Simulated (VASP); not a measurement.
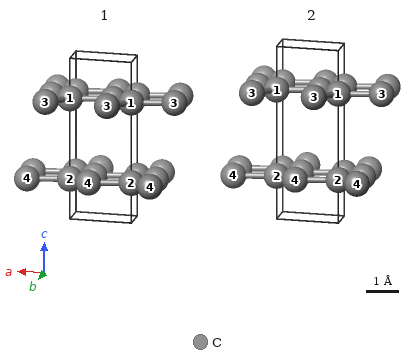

Two geometries of solid C (set up in P6_3/mmc), drawn at one scale. One is the start of a relaxation, the other its converged end. Style: ball-and-stick. Shown: the cell of the calculation, from a free direction.

The calculation used Kohn-Sham DFT of a periodic cell, PBE with D3(BJ), VASP PAW PBE potentials, recommended in VASP 6.6.1. (plane-wave cutoff 250 eV; k-point mesh 15 × 15 × 6; occupations gaussian; smearing width 0.02 eV; no spin polarisation)

Q: Which of the two is the end point?

A: Structure 1 is the relaxed one. The run lets cell and atoms move. The atoms keep their places relative to the cell (all moves are under 0.005 Å). The drawn cell changes as follows: a = b 2.417 → 2.404 Å (−0.5 %), c 5.579 → 5.197 Å (−6.8 %); the volume changes by −7.8 %. Among the contacts that change: C1–C3 1.395 → 1.388 Å. The space group stays P6_3/mmc (No. 194). The energy falls by 0.211 eV per cell of the calculation in 13 geometry steps. All forces vanish by symmetry, so only the cell relaxes. The pressure goes from −19.21 to 0.01 GPa. It ran on 1 thread of AMD EPYC 9R45 96-Core Processor (Zen 5), with other jobs on the host.

Time and hardware: the PBE+D3(BJ) cell relaxation behind this (4 atoms in its input) needed 33 s (wall time) on one MPI rank of AMD EPYC 9R45 (Zen 5). Launch command: `mpirun -np 1 vasp_std > vasp.out`. The machine was shared with other jobs, which can slow a run.

Refining the calculation:

There is a fault in the input of the VASP run above. ENCUT = 250 eV lies below the default cutoff (ENMAX) of the C potential. An incomplete basis shows most in the stress, where it acts as a false pressure (Pulay stress), and so also in a relaxed cell. The usual choice for stresses is about 1.3 times the largest ENMAX.

So the calculation was run again with this line in the INCAR, and nothing else changed:

```
ENCUT = 520
```

|  | first run | second run |
| --- | --- | --- |
| relaxed volume per atom (Å³) | 6.50 | 8.51 |
| relaxed length of the first cell vector (Å) | 2.404 | 2.466 |
| relaxed length of the third cell vector (Å) | 5.197 | 6.467 |

With the change the relaxed volume per atom grows by 2.01 Å³ (31 %). As far as this setting goes, the second run's values are the better ones. But the second run ends far from its input cell, whose plane waves it kept, so it should be relaxed again from there. The other settings and the input cell are as before, and weren't tested. The table's cell vectors are those of the input file, which needn't be the axes named or drawn above.

Both runs used VASP 6.6.1, the later one in a build with local bug fixes that don't change this comparison. The second took 86 s on one core of an Intel Xeon 6975P-C, on a shared host.
